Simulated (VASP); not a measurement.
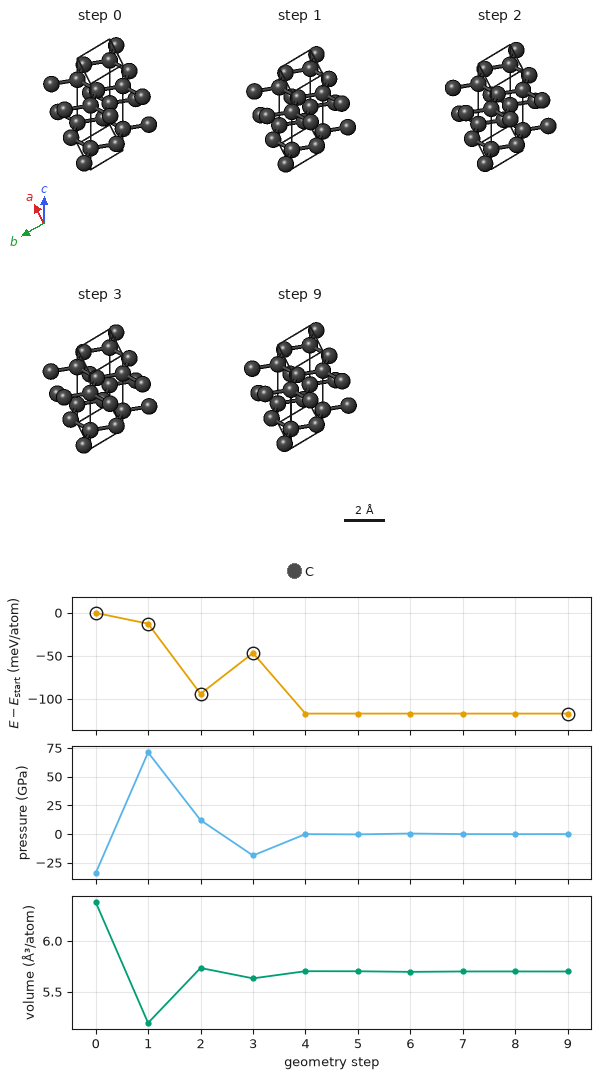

Frames of a relaxation of solid C (set up in P6_3/mmc), marked on the history of the run. A ball-and-stick model of the cell of the calculation, seen from a free direction.

The run lets cell and atoms move.

Level of theory: Kohn-Sham DFT of a periodic cell, PBE with D3(BJ), VASP PAW PBE potentials, recommended (VASP 6.6.1).

The input:
```
PREC = Accurate
ENCUT = 200
EDIFF = 1E-7
ISMEAR = 0
SIGMA = 0.02
LREAL = F
LASPH = T
NELM = 100
ALGO = Fast
ISIF = 3
LWAVE = F
LCHARG = F
GGA = PE
IVDW = 12
IBRION = 2
NSW = 80
EDIFFG = -0.002
KPAR = 4
```

Run as
```bash
cat potpaw_PBE.64/C/POTCAR > POTCAR
mpirun -np 4 vasp_std > vasp.out
```

### What happens along the run?

No atom moves by more than 0.005 Å relative to the cell. Cell: a = b 2.364 → 2.338 Å (−1.1 %), c 5.272 → 4.817 Å (−8.6 %). Volume −10.7 %. Among the contacts that change: C–C 1.365 → 1.350 Å. The space group stays P6_3/mmc (No. 194). After 9 geometry steps the energy has fallen by 117 meV per atom. All forces vanish by symmetry, so only the cell relaxes. The pressure goes from −34.15 to 0.00 GPa. The volume changes by over a tenth within one run on a fixed set of plane waves, so the end point should be relaxed again from the new cell. From step 0 to 1: volume −18.6 %, energy −12.6 meV per atom. From step 1 to 2: volume +10.4 %, energy −81.5 meV per atom. From step 2 to 3: volume −1.8 %, energy +47.4 meV per atom. From step 3 to 9: volume +1.2 %, energy −70.4 meV per atom.

| step | E − E(0), meV/atom | pressure, GPa | volume, Å³/atom |
| --- | --- | --- | --- |
| 0 | 0.00 | -34.15 | 6.382 |
| 1 | -12.58 | 71.16 | 5.196 |
| 2 | -94.08 | 12.19 | 5.735 |
| 3 | -46.67 | -18.64 | 5.633 |
| 4 | -117.03 | -0.04 | 5.703 |
| 5 | -117.03 | -0.25 | 5.703 |
| 6 | -117.03 | 0.51 | 5.697 |
| 7 | -117.03 | 0.00 | 5.701 |
| 8 | -117.03 | -0.02 | 5.701 |
| 9 | -117.03 | 0.00 | 5.700 |

Run time: the PBE+D3(BJ) cell relaxation behind this (4 atoms in its input) took 17 s of wall time on 4 MPI ranks of AMD EPYC 7R13 (Zen 3). The host was shared, so the time is rough.

A closer look at the VASP input:

A setting needs another look in the VASP run above. ENCUT = 200 eV lies below the default cutoff (ENMAX) of the C potential. An incomplete basis shows most in the stress, where it acts as a false pressure (Pulay stress), and so also in a relaxed cell. The usual choice for stresses is about 1.3 times the largest ENMAX.

The run was repeated with this line in the INCAR, and nothing else changed:

```
ENCUT = 520
```

|  | first run | second run |
| --- | --- | --- |
| relaxed volume per atom (Å³) | 5.70 | 8.31 |
| relaxed length of the first cell vector (Å) | 2.338 | 2.465 |
| relaxed length of the third cell vector (Å) | 4.817 | 6.315 |

With the change the relaxed volume per atom grows by 2.61 Å³ (46 %). As far as this setting goes, the second run's values are the better ones. But the second run ends far from its input cell, whose plane waves it kept, so it should be relaxed again from there. The other settings and the input cell are as before, and weren't tested.

Both runs used VASP 6.6.1, the later one in a build with local bug fixes that don't change this comparison. The second took 99 s on one core of an Intel Xeon 6975P-C, on a shared host.
